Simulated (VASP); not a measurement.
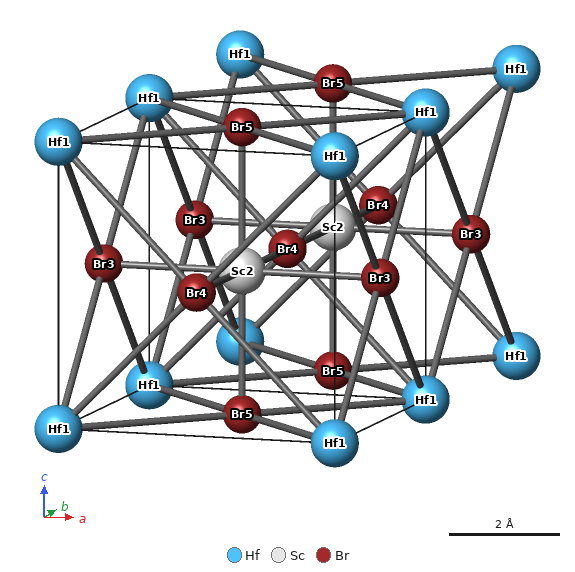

Solid HfScBr3 (a generated structure, set up in Pm-3m), before the relaxation. The picture is a ball-and-stick view of the cell of the calculation, repeated 1 × 2 × 1 with one cell outlined, seen slightly off an axis.

The run lets cell and atoms move.

These are results of Kohn-Sham DFT of a periodic cell, PBE, VASP PAW PBE potentials, recommended in VASP 6.6.1, not measurements.

The input:
```
SYSTEM = HfScBr3
ALGO = Fast ; EDIFF = 1E-6
EDIFFG = -0.01 ; ENCUT = 600
GGA = PE ; IBRION = 2
ISIF = 3 ; ISMEAR = 0
LASPH = .True. ; LCHARG = .False.
LREAL = .False. ; LWAVE = .False.
NELM = 60 ; NSW = 100
PREC = Accurate ; SIGMA = 0.1
```

Command:
```bash
cat potpaw_PBE.64/Hf_pv/POTCAR potpaw_PBE.64/Sc_sv/POTCAR potpaw_PBE.64/Br/POTCAR > POTCAR
mpirun -np 1 vasp_std > vasp.out
```

The structure:
```
CELL_PARAMETERS angstrom
5.32424 0.00000 0.00000
0.00000 5.32424 0.00000
0.00000 0.00000 5.32424
ATOMIC_POSITIONS crystal
Hf 0.00000 0.00000 0.00000
Sc 0.50000 0.50000 0.50000
Br 0.00000 0.50000 0.50000
Br 0.50000 0.00000 0.50000
Br 0.50000 0.50000 0.00000
```

Question: What does the optimiser find from here?

Answer: After 3 geometry steps the energy has fallen by 0.1 meV per atom. All forces vanish by symmetry, so only the cell relaxes. The pressure goes from −0.82 to 0.03 GPa. No atom moves by more than 0.005 Å relative to the cell. The volume changes by −1.5 %, with a = b = c 5.324 → 5.297 Å (−0.5 %). Some distances before and after: Hf1–Br3 3.765 → 3.745 Å, Sc2–Br3 2.662 → 2.648 Å. The space group stays Pm-3m (No. 221). It ran on 1 thread of Intel(R) Xeon(R) Platinum 8488C (Sapphire Rapids) (shared host).

History of the run:

```tsv
step	E − E(0), meV/atom	pressure, GPa	volume, Å³/atom
0	0.00	-0.82	30.186
1	0.08	0.27	29.515
2	-0.10	0.08	29.676
3	-0.12	0.03	29.720
```

Cost: the PBE cell relaxation behind this (5 atoms in its input) took 20 min on one MPI rank of Intel Xeon Platinum 8488C (Sapphire Rapids). The machine was shared, so the time is rough.

Follow-up:

The output of the VASP run above holds a warning:

```
Your highest band is occupied at some k-points! Unless you are
performing a calculation for an insulator or semiconductor, without
unoccupied bands, you have included TOO FEW BANDS!! Please increase
the parameter NBANDS in file INCAR to ensure that the highest band
is unoccupied at all k-points. It is always recommended to include
a few unoccupied bands to accelerate the convergence of
molecular-dynamics runs (even for insulators or semiconductors),
since the presence of unoccupied bands improves wavefunction
prediction and helps to suppress 'band-crossings'.
```

With 25 bands the highest one wasn't always empty. A run without an empty band can't tell whether further states should be occupied, and if they should, its results are off.

The run was repeated with this line in the INCAR, all else as before:

```
NBANDS = 35
```

The warning no longer appears.

|  | first run | second run |
| --- | --- | --- |
| relaxed volume per atom (Å³) | 29.72 | 29.76 |
| relaxed length of the first cell vector (Å) | 5.297 | 5.299 |

Here the values hardly move, which could only be known by checking.

Both runs used VASP 6.6.1, the later one in a build with local bug fixes. The second took 6.0 min on one core of an Intel Xeon 6975P-C, on a shared host.
